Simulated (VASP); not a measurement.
System: cubic perovskite-type BaTiO3, space group Pm-3m (No. 221), 5 atoms in the cell; cubic a = 4.006 Å. Starting point: PBE, VASP PAW PBE potentials, release 64 (Ba_sv_GW, Ti_sv_GW, O_GW), no spin polarisation, no spin-orbit coupling, 4×4×4 k mesh, 500 eV cutoff, Gaussian smearing of 0.01 eV (VASP 6.6.1). Many-body step: G0W0 with GW iterations 1, cutoff of the response function 150 eV, frequency points 50 and empty bands 268.

In PBE the smallest gap over these k points is 1.78 eV, with direct gaps of 1.89 eV at Γ, 2.59 eV at X and 4.17 eV at R.

Q: What does G0W0 give?

A: Over the k points that were corrected, the smallest gap goes from 1.78 eV in PBE (R to Γ) to 3.37 eV in G0W0 (R to Γ), a change of +1.59 eV (+90 %). Counted from the valence top, the lowest empty level moves by +1.59 eV at Γ, +1.64 eV at X and +1.74 eV at R; over the 10 points that were corrected the shifts run from +1.59 to +1.74 eV: a spread of 0.15 eV on a mean of 1.66 eV, so one scissor shift describes this level well. The quasiparticle weight (renormalisation factor) lies between 0.68 and 0.73 for the top filled and first empty levels.

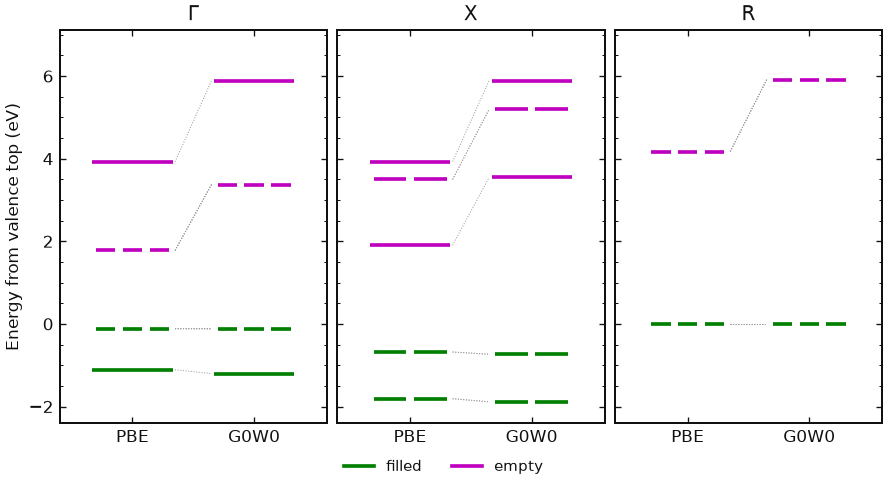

Levels at Γ, X and R in PBE and in G0W0, each set counted from its own valence top. Degenerate partners of corrected states are drawn at the same energy.

| k point | PBE direct gap (eV) | G0W0 direct gap (eV) |
| --- | --- | --- |
| Γ | 1.89 | 3.49 |
| X | 2.59 | 4.28 |
| R | 4.17 | 5.91 |

Bands, screening cutoff and mesh are small and nothing is extrapolated, so the quasiparticle values aren't converged. BaTiO3 is cubic only at high temperature; at room temperature it is distorted.

Timing: the VASP run behind this (5 atoms in its input) took 4.2 min of wall time on 4 MPI ranks of Intel Xeon 6975P-C (Granite Rapids). The command was `mpirun -np 4 vasp_std > vasp.out`. The host was shared with other jobs.

A second look at the settings:

There is a warning in the output of the VASP run above:

```
Automatic setting of frequency mesh for GW failed. Frequency mesh
properly not suitable for determining QP energies. Consider
increasing number of kpoints.
```

The frequency grid, with NOMEGA = 50 and OMEGAMAX left to VASP, is too coarse for a Kohn–Sham gap of 1.78 eV. The warning speaks of k-points, but it appears when OMEGAMAX/NOMEGA is more than about half the Kohn–Sham gap, and a denser frequency grid ends it on the same k mesh.

So the calculation was run again with these lines in the INCAR, and nothing else changed:

```
NOMEGA = 96
OMEGAMAX = 30
```

The warning no longer appears. A third run, with NOMEGA = 192, tests whether that is enough.

|  | first run | second run | third run |
| --- | --- | --- | --- |
| quasiparticle gap (eV) | 3.38 | 3.15 | 3.08 |
| least direct quasiparticle gap (eV) | 3.49 | 3.27 | 3.21 |

The coarse grid made the gap 0.23 eV wider than the second run's. Refining further moves it by only 0.07 eV, so about 3.08 eV is the value to keep from these settings. The k mesh, the bands and the response cutoff are unchanged, so this says nothing about their convergence.

All runs used VASP 6.6.1, the later ones in a build with local bug fixes that don't change this comparison. The second took 30 min on one core of an Intel Xeon Platinum 8375C, on a shared host.
